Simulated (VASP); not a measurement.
# Core levels calculation of Ti₃AlC₂ (part 1 of 2)

System: Ti₃AlC₂ (P6₃/mmc, 12 atoms in the cell).
Method: Kohn-Sham DFT of a periodic cell, PBEsol, VASP PAW PBE potentials, recommended, no spin polarisation (VASP 6.6.1).

The structure derives from an entry of the Crystallography Open Database.

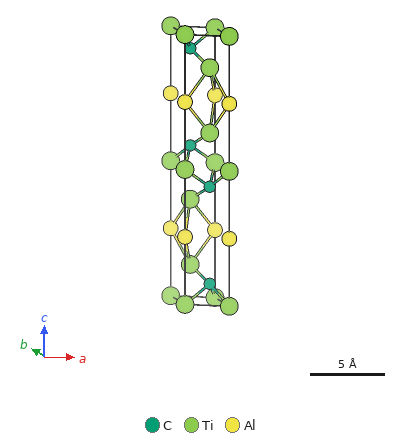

**Figure 1.** The structure (ball-and-stick view of the cell of the calculation, seen slightly off an axis). An atom can appear more than once, as a periodic image.

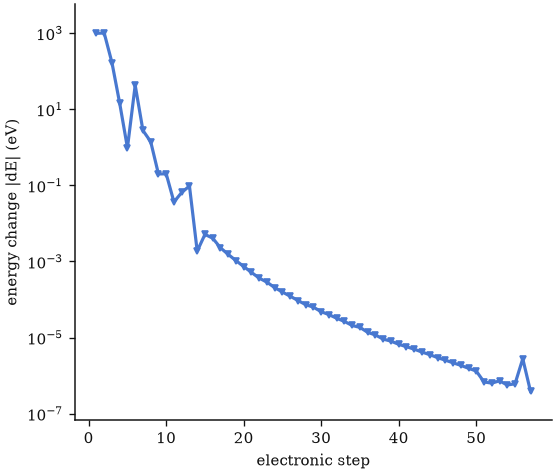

**Figure 2.** Convergence of the self-consistent field: energy change |dE| against the electronic step. It takes 57 electronic steps. The density is held fixed in the first few steps, and dE rises again when its update begins.

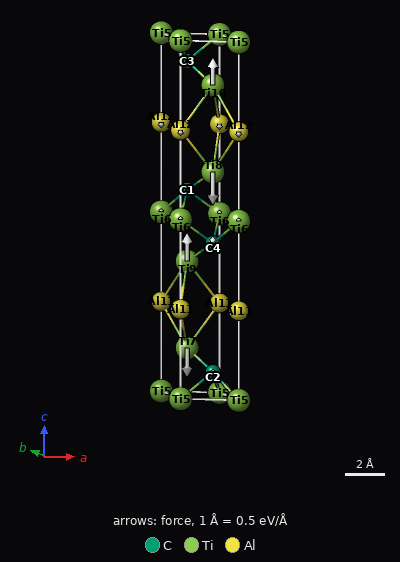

**Figure 3.** Forces on the atoms as white arrows (ball-and-stick view of the cell of the calculation, seen slightly off an axis; atoms are numbered from 1 in the order of the input); the smallest are left out. The largest act on Ti8 (0.90 eV/Å); Ti7 (0.80 eV/Å); Ti9 (0.77 eV/Å); Ti10 (0.75 eV/Å). The geometry is not a stationary point of this energy.

The input that produced these results follows, with the program's output.

INCAR
```
ALGO = Fast ; CLL = 0
CLN = 1 ; CLNT = 1
CLZ = 1 ; EDIFF = 1E-6
ENCUT = 300 ; GGA = PS
ICORELEVEL = 2 ; ISIF = 2
ISMEAR = 1 ; KPAR = 4
LASPH = T ; LCHARG = F
LREAL = F ; LWAVE = F
NELECT = 95.0 ; NELM = 80
PREC = Accurate ; SIGMA = 0.1
```

KPOINTS
```
k-points
0
Gamma
  11 11 2
```

POSCAR
```
Ti3AlC2
1.0
    3.0720000000      0.0000000000      0.0000000000
   -1.5360000000      2.6604300400      0.0000000000
    0.0000000000      0.0000000000     18.7300000000
C C Ti Al
1 3 6 2
Direct
    0.3333333333      0.6666666667      0.5701000000
    0.6666666667      0.3333333333      0.0701000000
    0.3333333333      0.6666666667      0.9299000000
    0.6666666667      0.3333333333      0.4299000000
    0.0000000000      0.0000000000      0.0000000000
    0.0000000000      0.0000000000      0.5000000000
    0.3333333333      0.6666666667      0.1290000000
    0.6666666667      0.3333333333      0.6290000000
    0.3333333333      0.6666666667      0.3710000000
    0.6666666667      0.3333333333      0.8710000000
    0.0000000000      0.0000000000      0.2500000000
    0.0000000000      0.0000000000      0.7500000000
```

Command:
```bash
cat potpaw_PBE.64/C/POTCAR potpaw_PBE.64/C/POTCAR potpaw_PBE.64/Ti_sv/POTCAR potpaw_PBE.64/Al/POTCAR > POTCAR
mpirun -np 4 vasp_std > vasp.out
```

OSZICAR
```
N       E                     dE             d eps       ncg     rms          rms(c)
DAV:   1     0.983058603621E+03    0.98306E+03   -0.33464E+04  3648   0.137E+03
DAV:   2    -0.212936377085E+02   -0.10044E+04   -0.97414E+03  3753   0.489E+02
DAV:   3    -0.189491986217E+03   -0.16820E+03   -0.16407E+03  5478   0.181E+02
DAV:   4    -0.203824768921E+03   -0.14333E+02   -0.14228E+02  5328   0.492E+01
DAV:   5    -0.204791116812E+03   -0.96635E+00   -0.96535E+00  5648   0.114E+01    0.535E+01
RMM:   6    -0.162208153698E+03    0.42583E+02   -0.21264E+02  5592   0.589E+01    0.800E+00
RMM:   7    -0.164969438130E+03   -0.27613E+01   -0.21316E+01  5702   0.180E+01    0.967E+00
RMM:   8    -0.163568173255E+03    0.14013E+01   -0.88177E+00  5995   0.920E+00    0.808E+00
RMM:   9    -0.163369687792E+03    0.19849E+00   -0.19905E+00  6165   0.552E+00    0.688E+00
RMM:  10    -0.163569960378E+03   -0.20027E+00   -0.13801E+00  6400   0.348E+00    0.643E+00
RMM:  11    -0.163533425551E+03    0.36535E-01   -0.10924E+00  5926   0.390E+00    0.417E+00
RMM:  12    -0.163468535215E+03    0.64890E-01   -0.82874E-01  5838   0.391E+00    0.198E+00
RMM:  13    -0.163372764255E+03    0.95771E-01   -0.31705E-01  5895   0.249E+00    0.974E-01
RMM:  14    -0.163374632707E+03   -0.18685E-02   -0.19798E-01  6387   0.147E+00    0.511E-01
RMM:  15    -0.163379764855E+03   -0.51321E-02   -0.11144E-01  6671   0.997E-01    0.331E-01
RMM:  16    -0.163383844598E+03   -0.40797E-02   -0.48886E-02  6745   0.756E-01    0.246E-01
RMM:  17    -0.163386127315E+03   -0.22827E-02   -0.30174E-02  6766   0.560E-01    0.166E-01
RMM:  18    -0.163387655595E+03   -0.15283E-02   -0.20689E-02  6817   0.454E-01    0.613E-02
RMM:  19    -0.163388706857E+03   -0.10513E-02   -0.12167E-02  6884   0.349E-01    0.706E-02
RMM:  20    -0.163389441288E+03   -0.73443E-03   -0.84921E-03  6942   0.284E-01    0.385E-02
RMM:  21    -0.163389955738E+03   -0.51445E-03   -0.57822E-03  6916   0.239E-01    0.212E-02
RMM:  22    -0.163390319665E+03   -0.36393E-03   -0.42345E-03  6621   0.198E-01    0.178E-02
RMM:  23    -0.163390604756E+03   -0.28509E-03   -0.32113E-03  6616   0.169E-01    0.146E-02
RMM:  24    -0.163390809473E+03   -0.20472E-03   -0.24050E-03  6287   0.145E-01    0.249E-02
RMM:  25    -0.163390966146E+03   -0.15667E-03   -0.18073E-03  6198   0.125E-01    0.244E-02
RMM:  26    -0.163391088085E+03   -0.12194E-03   -0.13953E-03  6265   0.110E-01    0.215E-02
RMM:  27    -0.163391182076E+03   -0.93990E-04   -0.10986E-03  5790   0.957E-02    0.233E-02
RMM:  28    -0.163391255196E+03   -0.73120E-04   -0.87025E-04  5776   0.840E-02    0.266E-02
RMM:  29    -0.163391317938E+03   -0.62742E-04   -0.68979E-04  6134   0.766E-02    0.195E-02
RMM:  30    -0.163391365593E+03   -0.47655E-04   -0.55179E-04  5593   0.663E-02    0.199E-02
RMM:  31    -0.163391405669E+03   -0.40077E-04   -0.44688E-04  5772   0.598E-02    0.170E-02
RMM:  32    -0.163391437720E+03   -0.32050E-04   -0.36238E-04  5407   0.528E-02    0.160E-02
RMM:  33    -0.163391464214E+03   -0.26495E-04   -0.29751E-04  5597   0.479E-02    0.140E-02
RMM:  34    -0.163391484941E+03   -0.20727E-04   -0.24628E-04  5131   0.423E-02    0.148E-02
RMM:  35    -0.163391503411E+03   -0.18471E-04   -0.20354E-04  5348   0.387E-02    0.134E-02
RMM:  36    -0.163391517089E+03   -0.13678E-04   -0.17058E-04  4984   0.344E-02    0.148E-02
RMM:  37    -0.163391528769E+03   -0.11680E-04   -0.14180E-04  4921   0.312E-02    0.148E-02
RMM:  38    -0.163391537858E+03   -0.90891E-05   -0.12110E-04  4923   0.287E-02    0.165E-02
RMM:  39    -0.163391545905E+03   -0.80466E-05   -0.10174E-04  4786   0.261E-02    0.173E-02
RMM:  40    -0.163391552543E+03   -0.66385E-05   -0.86724E-05  4750   0.240E-02    0.184E-02
RMM:  41    -0.163391558288E+03   -0.57452E-05   -0.73993E-05  4447   0.221E-02    0.188E-02
RMM:  42    -0.163391563236E+03   -0.49480E-05   -0.63133E-05  4133   0.202E-02    0.191E-02
RMM:  43    -0.163391567392E+03   -0.41555E-05   -0.54064E-05  4035   0.188E-02    0.193E-02
RMM:  44    -0.163391570945E+03   -0.35532E-05   -0.46886E-05  3869   0.173E-02    0.192E-02
RMM:  45    -0.163391573923E+03   -0.29774E-05   -0.39731E-05  3731   0.161E-02    0.194E-02
RMM:  46    -0.163391576469E+03   -0.25463E-05   -0.35053E-05  3635   0.150E-02    0.197E-02
RMM:  47    -0.163391578644E+03   -0.21751E-05   -0.30048E-05  3523   0.140E-02    0.201E-02
RMM:  48    -0.163391580504E+03   -0.18598E-05   -0.26117E-05  3380   0.131E-02    0.203E-02
RMM:  49    -0.163391582061E+03   -0.15574E-05   -0.22729E-05  3300   0.123E-02    0.204E-02
RMM:  50    -0.163391583380E+03   -0.13188E-05   -0.19890E-05  3185   0.116E-02    0.205E-02
RMM:  51    -0.163391584060E+03   -0.68025E-06   -0.17440E-05  3542   0.113E-02    0.213E-02
RMM:  52    -0.163391584694E+03   -0.63421E-06   -0.15128E-05  3507   0.107E-02    0.220E-02
RMM:  53    -0.163391585423E+03   -0.72856E-06   -0.13271E-05  3072   0.101E-02    0.221E-02
RMM:  54    -0.163391585990E+03   -0.56721E-06   -0.11481E-05  3163   0.973E-03    0.223E-02
RMM:  55    -0.163391586599E+03   -0.60869E-06   -0.10331E-05  3005   0.932E-03    0.223E-02
RMM:  56    -0.163391589373E+03   -0.27741E-05   -0.94014E-06  3686   0.992E-03    0.201E-02
RMM:  57    -0.163391589758E+03   -0.38482E-06   -0.80780E-06  3574   0.908E-03
   1 F= -.16339159E+03 E0= -.16339135E+03  d E =-.717729E-03
```

Parts of OUTCAR
```
EDIFF = 1E-6
   ENCUT = 300
   GGA = PS
   ISIF = 2
   ISMEAR = 1
   LASPH = T
   LREAL = F
   NELECT = 95.0
   NELM = 80
   PREC = Accurate

 ion  position               nearest neighbor table
   1  0.333  0.667  0.570-   8 2.09   8 2.09   8 2.09   6 2.21   6 2.21   6 2.21
   2  0.667  0.333  0.070-   7 2.09   7 2.09   7 2.09   5 2.21   5 2.21   5 2.21
   3  0.333  0.667  0.930-  10 2.09  10 2.09  10 2.09   5 2.21   5 2.21   5 2.21
   4  0.667  0.333  0.430-   9 2.09   9 2.09   9 2.09   6 2.21   6 2.21   6 2.21
   5  0.000  0.000  0.000-   2 2.21   3 2.21   3 2.21   2 2.21   2 2.21   3 2.21
   6  0.000  0.000  0.500-   1 2.21   4 2.21   1 2.21   4 2.21   4 2.21   1 2.21
   7  0.333  0.667  0.129-   2 2.09   2 2.09   2 2.09  11 2.88  11 2.88  11 2.88
   8  0.667  0.333  0.629-   1 2.09   1 2.09   1 2.09  12 2.88  12 2.88  12 2.88
   9  0.333  0.667  0.371-   4 2.09   4 2.09   4 2.09  11 2.88  11 2.88  11 2.88
  10  0.667  0.333  0.871-   3 2.09   3 2.09   3 2.09  12 2.88  12 2.88  12 2.88
  11  0.000  0.000  0.250-   7 2.88   9 2.88   7 2.88   9 2.88   7 2.88   9 2.88
  12  0.000  0.000  0.750-   8 2.88  10 2.88   8 2.88  10 2.88   8 2.88  10 2.88

  LATTYP: Found a hexagonal cell.
 ALAT       =     3.0720000000
 C/A-ratio  =     6.0970052083

  Lattice vectors:

 A1 = (   3.0720000000,   0.0000000000,   0.0000000000)
 A2 = (  -1.5360000000,   2.6604300400,   0.0000000000)
 A3 = (   0.0000000000,   0.0000000000,  18.7300000000)

Analysis of symmetry for initial positions (statically):
=====================================================================
 Subroutine PRICEL returns:
 Original cell was already a primitive cell.

 Routine SETGRP: Setting up the symmetry group for a
 hexagonal supercell.

 Subroutine GETGRP returns: Found  6 space group operations
 (whereof  6 operations were pure point group operations)
 out of a pool of 24 trial point group operations.

The static configuration has the point symmetry C_3v.

Analysis of symmetry for dynamics (positions and initial velocities):
=====================================================================
 Subroutine PRICEL returns:
 Original cell was already a primitive cell.

 Routine SETGRP: Setting up the symmetry group for a
 hexagonal supercell.

 Subroutine GETGRP returns: Found  6 space group operations
 (whereof  6 operations were pure point group operations)
 out of a pool of 24 trial point group operations.

The dynamic configuration has the point symmetry C_3v.

 Subroutine INISYM returns: Found  6 space group operations
 (whereof  6 operations are pure point group operations),
 and found     1 'primitive' translations

----------------------------------------------------------------------------------------

                                     Primitive cell

  volume of cell :     153.0773

  direct lattice vectors                    reciprocal lattice vectors
     3.072000000  0.000000000  0.000000000     0.325520833  0.187939541  0.000000000
    -1.536000000  2.660430040  0.000000000     0.000000000  0.375879082  0.000000000
     0.000000000  0.000000000 18.730000000     0.000000000  0.000000000  0.053390283

  length of vectors
     3.072000000  3.072000000 18.730000000     0.375879082  0.375879082  0.053390283

  position of ions in fractional coordinates (direct lattice)
     0.333333333  0.666666667  0.570100000
     0.666666667  0.333333333  0.070100000
     0.333333333  0.666666667  0.929900000
     0.666666667  0.333333333  0.429900000
     0.000000000  0.000000000  0.000000000
     0.000000000  0.000000000  0.500000000
     0.333333333  0.666666667  0.129000000
     0.666666667  0.333333333  0.629000000
     0.333333333  0.666666667  0.371000000
     0.666666667  0.333333333  0.871000000
     0.000000000  0.000000000  0.250000000
     0.000000000  0.000000000  0.750000000

  ion indices of the primitive-cell ions
   primitive index   ion index
                 1           1
                 2           2
                 3           3
                 4           4
                 5           5
                 6           6
                 7           7
                 8           8
                 9           9
                10          10
                11          11
                12          12

----------------------------------------------------------------------------------------

 KPOINTS: k-points

Automatic generation of k-mesh.
 Grid dimensions read from file:
 generate k-points for:   11   11    2

 Generating k-lattice:

  Cartesian coordinates                     Fractional coordinates (reciprocal lattice)
     0.029592803  0.017085413  0.000000000     0.090909091  0.000000000  0.000000000
     0.000000000  0.034170826  0.000000000     0.000000000  0.090909091  0.000000000
     0.000000000  0.000000000  0.026695141     0.000000000  0.000000000  0.500000000

  Length of vectors
     0.034170826  0.034170826  0.026695141

  Shift w.r.t. Gamma in fractional coordinates (k-lattice)
     0.000000000  0.000000000  0.000000000

 Subroutine IBZKPT returns following result:
 ===========================================

 Found     32 irreducible k-points:

 Following reciprocal coordinates:
            Coordinates               Weight
  0.000000  0.000000  0.000000      1.000000
  0.090909 -0.000000  0.000000      6.000000
  0.181818  0.000000  0.000000      6.000000
  0.272727  0.000000  0.000000      6.000000
  0.363636  0.000000  0.000000      6.000000
  0.454545 -0.000000  0.000000      6.000000
  0.090909  0.090909  0.000000      6.000000
  0.181818  0.090909  0.000000     12.000000
  0.272727  0.090909  0.000000     12.000000
  0.363636  0.090909  0.000000     12.000000
  0.454545  0.090909  0.000000      6.000000
  0.181818  0.181818  0.000000      6.000000
  0.272727  0.181818  0.000000     12.000000
  0.363636  0.181818  0.000000     12.000000
  0.272727  0.272727  0.000000      6.000000
  0.363636  0.272727  0.000000      6.000000
  0.000000  0.000000  0.500000      1.000000
  0.090909 -0.000000  0.500000      6.000000
  0.181818  0.000000  0.500000      6.000000
  0.272727  0.000000  0.500000      6.000000
  0.363636  0.000000  0.500000      6.000000
  0.454545 -0.000000  0.500000      6.000000
  0.090909  0.090909  0.500000      6.000000
  0.181818  0.090909  0.500000     12.000000
 [... further k-points ...]
   k-points           NKPTS =     32   k-points in BZ     NKDIM =     32   number of bands    NBANDS=     57
   number of dos      NEDOS =    301   number of ions     NIONS =     12
   total plane-waves  NPLWV =  34992
   dimension x,y,z NGX =    18 NGY =   18 NGZ =  108
   dimension x,y,z NGXF=    36 NGYF=   36 NGZF=  216
   ions per type =               1   3   6   2
   NGX,Y,Z   is equivalent  to a cutoff of   9.74,  9.74,  9.59 a.u.
   NGXF,Y,Z  is equivalent  to a cutoff of  19.48, 19.48, 19.17 a.u.
 SYSTEM =  unknown system
   PREC   = accura    normal or accurate (medium, high low for compatibility)
   ISTART =      0    job   : 0-new  1-cont  2-samecut
   ICHARG =      2    charge: 1-file 2-atom 10-const
   ISPIN  =      1    spin polarized calculation?
   LNONCOLLINEAR =      F non collinear calculations
   LSORBIT =      F    spin-orbit coupling
   LASPH  =      T    aspherical Exc in radial PAW
   ENCUT  =  300.0 eV  22.05 Ry    4.70 a.u.   4.34  4.34 26.45*2*pi/ulx,y,z
   NELM   =     80;   NELMIN=  2; NELMDL= -5     # of ELM steps
   EDIFF  = 0.1E-05   stopping-criterion for ELM
   LREAL  =      F    real-space projection
   EDIFFG = 0.1E-04   stopping-criterion for IOM
   NSW    =      0    number of steps for IOM
   IBRION =     -1    ionic relax: 0-MD 1-quasi-New 2-CG
   NFREE  =      0    steps in history (QN), initial steepest desc. (CG)
   ISIF   =      2    stress and relaxation
   ISYM   =      2    0-nonsym 1-usesym 2-fastsym
   POTIM  = 0.5000    time-step for ionic-motion
   TEBEG  =    0.0;   TEEND  =   0.0 temperature during run
   PSTRESS=    0.0 pullay stress
   NELECT =      95.0000    total number of electrons
   NUPDOWN=      -1.0000    fix difference up-down
   EMIN   =  10.00;   EMAX   =-10.00  energy-range for DOS
   EFERMI =   0.00;   METHOD = LEGACY
   ISMEAR =     1;   SIGMA  =   0.10  broadening in eV -4-tet -1-fermi 0-gaus
   EFERMI_NEDOS =   21; number of points for ismear=-14 and -15
   IALGO  =     68    algorithm
   IMIX   =      4    mixing-type and parameters
     AMIX     =   0.40;   BMIX     =  1.00
     AMIX_MAG =   1.60;   BMIX_MAG =  1.00
  volume/ion in A,a.u.               =      12.76        86.08
  Fermi-wavevector in a.u.,A,eV,Ry     =   1.396408  2.638829 26.530764  1.949956
  Thomas-Fermi vector in A             =   2.519765
   LORBIT       =      0    0 simple, 1 ext, 2 COOP (PROOUT), +10 PAW based schemes
   GGA     = PS    functional components
   LHFCALC =     F    Hartree Fock is set to
   AEXX    =    0.0000 exact exchange contribution
   IVDW    =     0    specifies the selected vdW correction
   LEPSILON=     F    determine dielectric tensor
   LRPA    =     F    only Hartree local field effects (RPA)
 non-spin polarized calculation
 RMM-DIIS sequential band-by-band and
 Methfessel and Paxton  Order N= 1 SIGMA  =   0.10
  energy-cutoff  :      300.00
  volume of cell :      153.08
 maximum number of plane-waves:      1847
 NGX is ok and might be reduce to    18
   NGX =  9   NGY =  9   NGZ = 53

 number of electron      95.0000062 magnetization

 Free energy of the ion-electron system (eV)
  ---------------------------------------------------
  ext. energy  EPLUGINS =         0.00000000
  ---------------------------------------------------
  free energy    TOTEN  =      -163.39158976 eV

  energy without entropy =     -163.39087203  energy(sigma->0) =     -163.39135051
```

(Continued in part 2 of 2.)

Time and hardware: the VASP run behind this (12 atoms in its input) needed 3.2 min on 4 MPI ranks of Intel Xeon Platinum 8488C (Sapphire Rapids). The host was shared with other jobs, which can slow a run.

Refining the calculation:

There is a fault in the input of the VASP run above. ENCUT = 300 eV lies below the default cutoff (ENMAX) of the C potential. An incomplete basis shows most in the stress, where it acts as a false pressure (Pulay stress), and so also in a relaxed cell. The usual choice for stresses is about 1.3 times the largest ENMAX.

So the calculation was run again with this line in the INCAR, and nothing else changed:

```
ENCUT = 520
```

|  | first run | second run |
| --- | --- | --- |
| pressure (GPa) | -16.49 | -8.55 |
| largest force on an atom (eV/Å) | 0.895 | 0.854 |

With the change the pressure rises by 7.94 GPa and the largest force falls by 0.041 eV/Å. As far as this setting goes, the second run's values are the better ones. The other settings and the input cell are as before, and weren't tested.

Both runs used VASP 6.6.1, the later one in a build with local bug fixes that don't change this comparison. The second took 17 min on one core of an Intel Xeon 6975P-C, on a shared host.
